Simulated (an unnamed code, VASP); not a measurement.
# Cross-check of GaAs between VASP and the unnamed code

Wanted: the spread between two codes on one cell, functional and k mesh.

Method: plane waves, with VASP 6.6.1 beside it; zone-centre phonons at PBEsol, in the unnamed code.

### 1. Starting point

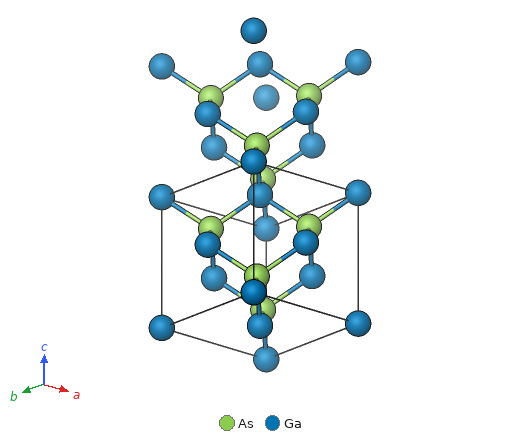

Start, viewed from a free direction; arsenic green, gallium blue. 1×1×2 cells are drawn. This picture shows the conventional cell, with its axes. Bonds to atoms that aren't drawn are left out. Some periodic images of atoms are drawn too.

### 2. VASP: zone-centre phonons, PBEsol

Second derivatives magnify differences that forces hide, and they need a tight electronic threshold.

Lines of VASP's logs that name or quote its potential files are left out.

File INCAR:

```
SYSTEM = GaAs
PREC = Accurate
ENCUT = 450
EDIFF = 1E-08
NELM = 100
ISMEAR = 0
SIGMA = 0.03
LREAL = .FALSE.
ALGO = Normal
GGA = PS
NBANDS = 15
LORBIT = 11
LWAVE = .FALSE.
LCHARG = .FALSE.
KPAR = 2
IBRION = 8
LEPSILON = .TRUE.
ISIF = 2
```

File POSCAR:

```
GaAs
1.0
    0.0000000000      2.8300768883      2.8300768883
    2.8300768883      0.0000000000      2.8300768883
    2.8300768883      2.8300768883      0.0000000000
As Ga
1 1
Direct
    0.7500000000      0.7500000000      0.7500000000
    0.0000000000      0.0000000000      0.0000000000
```

File KPOINTS:

```
Automatic mesh
0
Gamma
6 6 6
0 0 0
```

Potentials, in the order of the species: As and Ga_d (PBE family, release 64).

On the command line:

```console
> mpirun -np 2 vasp_std
```

Numbers of over 12 decimals in the logs are rounded to 6 here.

The log of the run:

```text
[banner, memory and clock lines left out]
running    2 mpi-ranks, on    1 nodes
 distrk:  each k-point on    1 cores,    2 groups
 distr:  one band on    1 cores,    1 groups

 POSCAR found type information on POSCAR AsGa
 POSCAR found :  2 types and       2 ions
|                                                                             |
|               ----> ADVICE to this user running VASP <----                  |
|                                                                             |
|     You enforced a specific xc type in the INCAR file but a different       |
|     [... a line on the potential file left out ...]
|     I HOPE YOU KNOW WHAT YOU ARE DOING!                                     |
|                                                                             |

 LDA part: xc-table for (Slater+PW92), standard interpolation
 POSCAR, INCAR and KPOINTS ok, starting setup
 FFT: planning ... GRIDC
 FFT: planning ... GRID_SOFT
 FFT: planning ... GRID
 WAVECAR not read
 entering main loop
       N       E                     dE             d eps       ncg     rms          rms(c)
DAV:   1     0.773731112339E+02    0.77373E+02   -0.83168E+03   495   0.151E+03
DAV:   2    -0.320613881099E+01   -0.80579E+02   -0.76921E+02   543   0.290E+02
DAV:   3    -0.916827402466E+01   -0.59621E+01   -0.59392E+01   578   0.664E+01
DAV:   4    -0.926822959059E+01   -0.99956E-01   -0.99929E-01   607   0.951E+00
DAV:   5    -0.926952597173E+01   -0.12964E-02   -0.12963E-02   599   0.953E-01    0.293E+00
DAV:   6    -0.909875396445E+01    0.17077E+00   -0.24207E-01   733   0.977E+00    0.173E+00
DAV:   7    -0.906643448711E+01    0.32319E-01   -0.62104E-02   703   0.217E+00    0.539E-01
DAV:   8    -0.906462152012E+01    0.18130E-02   -0.97829E-03   606   0.119E+00    0.103E-01
DAV:   9    -0.906479683869E+01   -0.17532E-03   -0.72428E-04   603   0.348E-01    0.432E-02
DAV:  10    -0.906483055924E+01   -0.33721E-04   -0.52992E-05   657   0.755E-02    0.233E-02
DAV:  11    -0.906485267715E+01   -0.22118E-04   -0.26196E-05   550   0.543E-02    0.251E-03
DAV:  12    -0.906485268567E+01   -0.85283E-08   -0.99012E-07   660   0.157E-02    0.166E-03
DAV:  13    -0.906485271703E+01   -0.31352E-07   -0.21333E-07   585   0.361E-03    0.588E-04
DAV:  14    -0.906485271686E+01    0.16644E-09   -0.45784E-09   450   0.545E-04
   1 F= -.90648527E+01 E0= -.90648527E+01  d E =-.709580E-21
 Linear response reoptimize wavefunctions to high precision
DAV:   1    -0.906485273497E+01   -0.18112E-07   -0.11573E-09   458   0.448E-04
DAV:   2    -0.906485273498E+01   -0.10004E-10   -0.15659E-10   317   0.114E-04
 Linear response G [H, r] |phi>, progress :
  Direction:   1
       N       E                     dE             d eps       ncg     rms
RMM:   1    -0.416685471351E+02   -0.41669E+02    0.24587E+02   571   0.226E+02
RMM:   2    -0.574057791226E+02   -0.15737E+02   -0.35093E+01   967   0.342E+01
RMM:   3    -0.584438529568E+02   -0.10381E+01   -0.23167E+00   935   0.801E+00
RMM:   4    -0.584942347062E+02   -0.50382E-01   -0.21230E-01  1010   0.246E+00
RMM:   5    -0.584929891513E+02    0.12456E-02   -0.16646E-02  1011   0.625E-01
RMM:   6    -0.584932516702E+02   -0.26252E-03   -0.20107E-03  1033   0.195E-01
RMM:   7    -0.584932194741E+02    0.32196E-04   -0.38307E-04  1029   0.669E-02
RMM:   8    -0.584932086943E+02    0.10780E-04   -0.61253E-05  1067   0.258E-02
RMM:   9    -0.584932082023E+02    0.49199E-06   -0.25705E-05  1038   0.103E-02
RMM:  10    -0.584932073900E+02    0.81233E-06   -0.12910E-05  1027   0.528E-03
RMM:  11    -0.584932071262E+02    0.26383E-06   -0.96489E-06   911   0.331E-03
RMM:  12    -0.584932070416E+02    0.84530E-07   -0.85913E-06   803   0.259E-03
RMM:  13    -0.584932071183E+02   -0.76694E-07   -0.93848E-06   708   0.221E-03
RMM:  14    -0.584932069322E+02    0.18613E-06   -0.74686E-06   645   0.205E-03
RMM:  15    -0.584932071572E+02   -0.22503E-06   -0.97729E-06   615   0.192E-03
RMM:  16    -0.584932069131E+02    0.24415E-06   -0.72891E-06   610   0.192E-03
RMM:  17    -0.584932070079E+02   -0.94843E-07   -0.82688E-06   591   0.190E-03
 Linear response G [H, r] |phi>, progress :
  Direction:   2
       N       E                     dE             d eps       ncg     rms
RMM:   1    -0.410287302634E+02   -0.41029E+02    0.21473E+02   577   0.225E+02
RMM:   2    -0.577639300863E+02   -0.16735E+02   -0.27512E+01   967   0.334E+01
RMM:   3    -0.595447407184E+02   -0.17808E+01   -0.22219E+00   937   0.802E+00
RMM:   4    -0.596002814131E+02   -0.55541E-01   -0.17087E-01  1002   0.245E+00
RMM:   5    -0.596030687304E+02   -0.27873E-02   -0.15687E-02  1000   0.608E-01
RMM:   6    -0.596032924534E+02   -0.22372E-03   -0.14981E-03  1028   0.176E-01
RMM:   7    -0.596032756010E+02    0.16852E-04   -0.32889E-04  1035   0.609E-02
RMM:   8    -0.596032687168E+02    0.68843E-05   -0.66020E-05  1056   0.231E-02
[...]
RMM:   1    -0.939066948017E+00   -0.93907E+00    0.55656E+00   534   0.935E+00
RMM:   2    -0.102782783225E+02   -0.93392E+01   -0.51539E-02   940   0.203E+00
RMM:   3    -0.103046563092E+02   -0.26378E-01   -0.25140E-02   985   0.511E-01
RMM:   4    -0.103050138469E+02   -0.35754E-03   -0.56063E-04  1016   0.106E-01
RMM:   5    -0.103050280845E+02   -0.14238E-04   -0.31183E-05  1014   0.311E-02
[...]
RMM:  13    -0.100369964431E+02    0.22347E-06   -0.56929E-07  1646   0.119E-04    0.734E-06
 change of polarisation eV/A/(eV/A) component  1 :    19.481     1.831     0.449
 dielectric tensor                  component  1 :    78.760     7.308     1.793
 Linear response to external field, progress :
  Direction:   2
       N       E                     dE             d eps       ncg     rms          rms(c)
RMM:   1    -0.906541871624E+00   -0.90654E+00    0.36365E+00  1519   0.830E+00
RMM:   2    -0.985600491168E+01   -0.89495E+01   -0.19755E-02  2659   0.189E+00    0.312E+00
RMM:   3    -0.983030891687E+01    0.25696E-01   -0.49671E-02  2794   0.140E+00    0.182E+00
RMM:   4    -0.100132439355E+02   -0.18294E+00   -0.55835E-02  2804   0.167E+00    0.120E-01
RMM:   5    -0.100238566041E+02   -0.10613E-01   -0.30669E-03  2771   0.423E-01    0.527E-02
RMM:   6    -0.100367272942E+02   -0.12871E-01   -0.26358E-04  2761   0.124E-01    0.216E-02
RMM:   7    -0.100367332258E+02   -0.59317E-05   -0.32172E-05  2818   0.370E-02    0.621E-03
RMM:   8    -0.100369656895E+02   -0.23246E-03   -0.97587E-06  2783   0.126E-02    0.151E-03
RMM:   9    -0.100370374170E+02   -0.71728E-04    0.26787E-06  2895   0.443E-03    0.220E-04
RMM:  10    -0.100370017834E+02    0.35634E-04    0.75776E-08  2877   0.156E-03    0.916E-05
RMM:  11    -0.100369992940E+02    0.24893E-05    0.76716E-07  2857   0.586E-04    0.626E-05
RMM:  12    -0.100369975146E+02    0.17794E-05   -0.25499E-07  2542   0.274E-04    0.140E-05
RMM:  13    -0.100369973315E+02    0.18306E-06   -0.54836E-09  1623   0.117E-04    0.733E-06
 change of polarisation eV/A/(eV/A) component  2 :     1.834    19.481     0.430
 dielectric tensor                  component  2 :     7.321    78.760     1.717
 Linear response to external field, progress :
  Direction:   3
       N       E                     dE             d eps       ncg     rms          rms(c)
RMM:   1    -0.906788462590E+00   -0.90679E+00    0.36340E+00  1519   0.830E+00
RMM:   2    -0.985609930500E+01   -0.89493E+01   -0.20935E-02  2659   0.189E+00    0.312E+00
RMM:   3    -0.983030032343E+01    0.25799E-01   -0.49635E-02  2797   0.140E+00    0.182E+00
RMM:   4    -0.100132256539E+02   -0.18293E+00   -0.55768E-02  2800   0.167E+00    0.120E-01
RMM:   5    -0.100238652375E+02   -0.10640E-01   -0.31244E-03  2775   0.422E-01    0.527E-02
RMM:   6    -0.100367293269E+02   -0.12864E-01   -0.26598E-04  2762   0.124E-01    0.216E-02
RMM:   7    -0.100367341045E+02   -0.47777E-05   -0.36947E-05  2820   0.370E-02    0.621E-03
RMM:   8    -0.100369648889E+02   -0.23078E-03   -0.10987E-05  2778   0.126E-02    0.151E-03
RMM:   9    -0.100370374430E+02   -0.72554E-04    0.17246E-06  2895   0.445E-03    0.221E-04
RMM:  10    -0.100370015338E+02    0.35909E-04   -0.80078E-08  2877   0.158E-03    0.909E-05
RMM:  11    -0.100369989111E+02    0.26227E-05    0.53712E-07  2854   0.590E-04    0.637E-05
RMM:  12    -0.100369970993E+02    0.18118E-05   -0.49548E-07  2553   0.278E-04    0.145E-05
RMM:  13    -0.100369968990E+02    0.20030E-06   -0.12496E-08  1631   0.118E-04    0.723E-06
 change of polarisation eV/A/(eV/A) component  3 :     1.495     0.785    19.481
 dielectric tensor                  component  3 :     5.968     3.133    78.760
 Linear response DOF=           2
 Linear response progress:
  Degree of freedom:   1/  2
       N       E                     dE             d eps       ncg     rms          rms(c)
RMM:   1    -0.439688445209E-01   -0.43969E-01    0.65861E-02  2960   0.151E+00
RMM:   2    -0.435341903806E-01    0.43465E-03   -0.40087E-03  2471   0.375E-01    0.820E-02
RMM:   3    -0.435146924690E-01    0.19498E-04   -0.40218E-04  2734   0.119E-01    0.458E-02
RMM:   4    -0.437239948105E-01   -0.20930E-03   -0.14154E-04  2718   0.530E-02    0.416E-03
RMM:   5    -0.437234548679E-01    0.53994E-06   -0.16232E-05  2843   0.158E-02    0.233E-03
RMM:   6    -0.437107454788E-01    0.12709E-04    0.32646E-07  2736   0.482E-03    0.615E-04
RMM:   7    -0.437100900372E-01    0.65544E-06    0.36275E-07  2781   0.165E-03    0.232E-04
RMM:   8    -0.437093990088E-01    0.69103E-06    0.51303E-08  2666   0.671E-04    0.444E-05
RMM:   9    -0.437093549718E-01    0.44037E-07   -0.45825E-08  2786   0.241E-04    0.115E-05
RMM:  10    -0.437093131479E-01    0.41824E-07   -0.83766E-09  2735   0.986E-05    0.319E-06
RMM:  11    -0.437093172779E-01   -0.41300E-08    0.17921E-09  2787   0.440E-05    0.109E-06
 first order change of Fermi-energy   0.15795E+00
 force on displaced ion       1 direction 1 :  -9.220  -0.000  -0.000
 Born effective charge ion    1 direction 1 :  -3.227   0.000   0.000
 Linear response progress:
  Degree of freedom:   2/  2
       N       E                     dE             d eps       ncg     rms          rms(c)
RMM:   1    -0.165086218703E+00   -0.16509E+00    0.75996E-02  1749   0.802E+00
RMM:   2    -0.163682317259E+00    0.14039E-02   -0.24824E-02  2576   0.131E+00    0.424E-02
RMM:   3    -0.163837429494E+00   -0.15511E-03   -0.30720E-03  2719   0.369E-01    0.278E-02
RMM:   4    -0.163607722446E+00    0.22971E-03   -0.13393E-03  2878   0.153E-01    0.665E-03
RMM:   5    -0.163603594862E+00    0.41276E-05   -0.17178E-04  2848   0.380E-02    0.364E-03
RMM:   6    -0.163598151488E+00    0.54434E-05   -0.59743E-05  2793   0.143E-02    0.367E-04
RMM:   7    -0.163594651882E+00    0.34996E-05   -0.34436E-05  2839   0.604E-03    0.240E-04
RMM:   8    -0.163594064437E+00    0.58745E-06   -0.20668E-05  2766   0.260E-03    0.824E-05
RMM:   9    -0.163593767780E+00    0.29666E-06   -0.11114E-05  2830   0.117E-03    0.174E-05
RMM:  10    -0.163593100704E+00    0.66708E-06   -0.48853E-06  2849   0.532E-04    0.608E-06
RMM:  11    -0.163592858089E+00    0.24261E-06   -0.32808E-06  2809   0.260E-04    0.358E-06
RMM:  12    -0.163592688914E+00    0.16918E-06   -0.10147E-06  2855   0.130E-04    0.287E-06
RMM:  13    -0.163592686478E+00    0.24356E-08   -0.11785E-06  2884   0.656E-05    0.179E-06
RMM:  14    -0.163592628298E+00    0.58180E-07   -0.51498E-07  2905   0.386E-05    0.380E-07
RMM:  15    -0.163592626731E+00    0.15676E-08   -0.45818E-07  2680   0.233E-05    0.121E-07
RMM:  16    -0.163592607856E+00    0.18875E-07   -0.23011E-07  2374   0.168E-05    0.982E-08
 first order change of Fermi-energy  -0.16035E+00
 force on displaced ion       2 direction 1 :  -9.176   0.000   0.000
 Born effective charge ion    2 direction 1 :   2.130   0.000   0.000
 Born effective charges drift removed
 Linear response finished
```

Hardware: 2 MPI ranks of Intel Xeon 6975P-C (Granite Rapids), shared host.

From OUTCAR (step 2):

```text
ion  position               nearest neighbor table
   1  0.750  0.750  0.750-   2 2.45   2 2.45   2 2.45   2 2.45
   2  0.000  0.000  0.000-   1 2.45   1 2.45   1 2.45   1 2.45

  LATTYP: Found a face centered cubic cell.
 ALAT       =     5.6601537766

 Subroutine GETGRP returns: Found 24 space group operations
 (whereof 24 operations were pure point group operations)

The static configuration has the point symmetry T_d .

 Found     16 irreducible k-points:

   k-points           NKPTS =     16   k-points in BZ     NKDIM =     16   number of bands    NBANDS=     15

   dimension x,y,z NGX =    28 NGY =   28 NGZ =   28
   dimension x,y,z NGXF=    56 NGYF=   56 NGZF=   56

   ENCUT  =  450.0 eV  33.07 Ry    5.75 a.u.   6.92  6.92  6.92*2*pi/ulx,y,z

   NELECT =      18.0000    total number of electrons

 k-points in reciprocal lattice and weights: Automatic mesh
   0.00000000  0.00000000  0.00000000       0.005
   0.16666667  0.00000000  0.00000000       0.037
   0.33333333  0.00000000  0.00000000       0.037
   0.50000000  0.00000000  0.00000000       0.019
   0.16666667  0.16666667  0.00000000       0.028
   0.33333333  0.16666667  0.00000000       0.111
   0.50000000  0.16666667  0.00000000       0.111
  -0.33333333  0.16666667  0.00000000       0.111
  -0.16666667  0.16666667  0.00000000       0.056
[...]
-0.33333333  0.33333333  0.16666667       0.111
  -0.33333333  0.50000000  0.16666667       0.056

 average (electrostatic) potential at core
       1 -50.2233       2 -66.2578

  Total        0.0011067      0.0011067      0.0011067      0.0000000      0.0000000      0.0000000
  in kB        0.0391117      0.0391117      0.0391117      0.0000000      0.0000000      0.0000000
  external PRESSURE =       0.0391117 kB  Pullay stress =       0.0000000 kB

  energy-cutoff  :      450.00
  volume of cell :       45.33
      direct lattice vectors                 reciprocal lattice vectors
     0.000000000  2.830076888  2.830076888    -0.176673645  0.176673645  0.176673645
     2.830076888  0.000000000  2.830076888     0.176673645 -0.176673645  0.176673645
     2.830076888  2.830076888  0.000000000     0.176673645  0.176673645 -0.176673645

 POSITION                                       TOTAL-FORCE (eV/Angst)
 -----------------------------------------------------------------------------------
      4.24512      4.24512      4.24512         0.000000      0.000000      0.000000
      0.00000      0.00000      0.00000        -0.000000     -0.000000     -0.000000
 -----------------------------------------------------------------------------------
    total drift:                               -0.000001     -0.000001     -0.000000

 MACROSCOPIC STATIC DIELECTRIC TENSOR (including local field effects in DFT)
 ------------------------------------------------------
          78.760280     0.000000    -0.000000
           0.000000    78.760280    -0.000000
          -0.000000     0.000000    78.760280
 ------------------------------------------------------

 PIEZOELECTRIC TENSOR (including local field effects)  for field in x, y, z        (C/m^2)
          XX          YY          ZZ          XY          YZ          ZX
  --------------------------------------------------------------------------------
  x     0.00000     0.00000     0.00000     0.00000     1.53331     0.00000
  y     0.00000    -0.00000     0.00000     0.00000     0.00000     1.53331
  z     0.00000     0.00000    -0.00000     1.53331     0.00000     0.00000

 BORN EFFECTIVE CHARGES (including local field effects) (in |e|, cummulative output)
 ---------------------------------------------------------------------------------
 ion    1
    1    -2.68521     0.00000     0.00000
    2    -0.00000    -2.68521     0.00000
    3    -0.00000     0.00000    -2.68521
 ion    2
    1     2.68521    -0.00000    -0.00000
    2     0.00000     2.68521    -0.00000
    3     0.00000    -0.00000     2.68521

 Eigenvectors and eigenvalues of the dynamical matrix
 ----------------------------------------------------

   1 f  =    7.889413 THz    49.570644 2PiTHz  263.162494 cm-1    32.627976 meV
             X         Y         Z           dx          dy          dz
      4.245115  4.245115  4.245115     0.000000    0.695142    0.000000
      0.000000  0.000000  0.000000     0.000000   -0.718872    0.000000

   2 f  =    7.889413 THz    49.570644 2PiTHz  263.162494 cm-1    32.627976 meV
             X         Y         Z           dx          dy          dz
      4.245115  4.245115  4.245115    -0.695142    0.000000    0.000000
      0.000000  0.000000  0.000000     0.718872    0.000000    0.000000

   3 f  =    7.889413 THz    49.570644 2PiTHz  263.162494 cm-1    32.627976 meV
             X         Y         Z           dx          dy          dz
      4.245115  4.245115  4.245115     0.000000    0.000000   -0.695142
      0.000000  0.000000  0.000000     0.000000    0.000000    0.718872

   4 f/i=    0.009427 THz     0.059231 2PiTHz    0.314450 cm-1     0.038987 meV
             X         Y         Z           dx          dy          dz
      4.245115  4.245115  4.245115     0.718872    0.000000    0.000000
      0.000000  0.000000  0.000000     0.695142    0.000000    0.000000

   5 f/i=    0.009427 THz     0.059231 2PiTHz    0.314450 cm-1     0.038987 meV
             X         Y         Z           dx          dy          dz
      4.245115  4.245115  4.245115     0.000000   -0.718872    0.000000
      0.000000  0.000000  0.000000     0.000000   -0.695142    0.000000

   6 f/i=    0.009427 THz     0.059231 2PiTHz    0.314450 cm-1     0.038987 meV
             X         Y         Z           dx          dy          dz
      4.245115  4.245115  4.245115     0.000000    0.000000    0.718872
      0.000000  0.000000  0.000000     0.000000    0.000000    0.695142

 MACROSCOPIC STATIC DIELECTRIC TENSOR IONIC CONTRIBUTION
 ------------------------------------------------------
           3.128898     0.000000     0.000000
           0.000000     3.128898    -0.000000
           0.000000    -0.000000     3.128898
 ------------------------------------------------------

 ELASTIC MODULI CONTR FROM IONIC RELAXATION (kBar)
 Direction    XX          YY          ZZ          XY          YZ          ZX
 --------------------------------------------------------------------------------
 XX          -0.0000     -0.0000      0.0000     -0.0000      0.0000      0.0000
 YY          -0.0000     -0.0000     -0.0000     -0.0000     -0.0000      0.0000
 ZZ           0.0000     -0.0000     -0.0000      0.0000     -0.0000      0.0000
 XY          -0.0000     -0.0000      0.0000   -175.3059      0.0000      0.0000
 YZ           0.0000     -0.0000     -0.0000      0.0000   -175.3059      0.0000
 ZX           0.0000      0.0000      0.0000      0.0000      0.0000   -175.3059
 --------------------------------------------------------------------------------

 PIEZOELECTRIC TENSOR IONIC CONTR  for field in x, y, z        (C/m^2)
          XX          YY          ZZ          XY          YZ          ZX
  --------------------------------------------------------------------------------
  x     0.00000    -0.00000    -0.00000     0.00000    -0.69689     0.00000
  y     0.00000     0.00000     0.00000     0.00000    -0.00000    -0.69689
  z    -0.00000    -0.00000     0.00000    -0.69689    -0.00000     0.00000
```

### Rerun: too coarse a k mesh for the dielectric tensor

The dielectric tensor of VASP's phonon run in step 2 comes from a 6×6×6 mesh. It converges far more slowly with the k mesh than the energy does, because the transitions with the least energy weigh most and often lie in a small part of the zone. VASP doesn't warn of that, so only denser meshes can show it.

The rerun has a denser mesh (without the modes, to save time). Changes to INCAR:

```diff
-KPAR = 2
-IBRION = 8
```

KPOINTS:

```
Automatic mesh
0
Gamma
48 48 48
0 0 0
```

VASP rounds the bands to 16 for these ranks. Before and after:

| run | k mesh | ε∞ xx | Born charge xx of the first As (e) | Born charge xx of the first Ga (e) |
| --- | --- | --- | --- | --- |
| first run | 6×6×6 | 78.760 | -2.685 | 2.685 |
| the same again | 6×6×6 | 78.760 | -2.685 | 2.685 |
| test | 9×9×9 | 32.373 | -2.253 | 2.253 |
| test | 12×12×12 | 21.356 | -2.160 | 2.160 |
| test | 18×18×18 | 15.969 | -2.123 | 2.123 |
| test | 24×24×24 | 14.794 | -2.117 | 2.117 |
| test | 36×36×36 | 14.285 | -2.115 | 2.115 |
| rerun | 48×48×48 | 14.198 | -2.115 | 2.115 |

The last step of the series changes these results by at most 0.088 in ε∞ and 0.001 e, which is about how well the rerun is converged in this setting. The first run was on 2 MPI ranks of Intel Xeon 6975P-C (Granite Rapids), shared host. The new runs used another build of VASP 6.6.1, and the rerun was on 8 MPI ranks of AMD EPYC (Zen 4) in a virtual machine, shared host.

ε∞ xx goes from 78.760 to 14.198 (-82.0 %), the Born charge xx of the first As goes from -2.685 to -2.115 e (-21.2 %) and the Born charge xx of the first Ga goes from 2.685 to 2.115 e (-21.2 %). These values supersede the first ones. Other numbers and conclusions above still rest on the first settings, and may be off too.

[end of part 1 of 2]

[Lines on the potential files, build, host, timing and source positions are cut from VASP's logs without a mark.]

[Logs are printed without paths, hosts, clocks, repeated set-up lines and the standing remarks that a program may print on its own settings, such as how far it seeks lower states.]

[Hosts, paths, dates, database ids (printed as entryN), source tags and the programs' standing remarks are cut or masked in the printed files.]
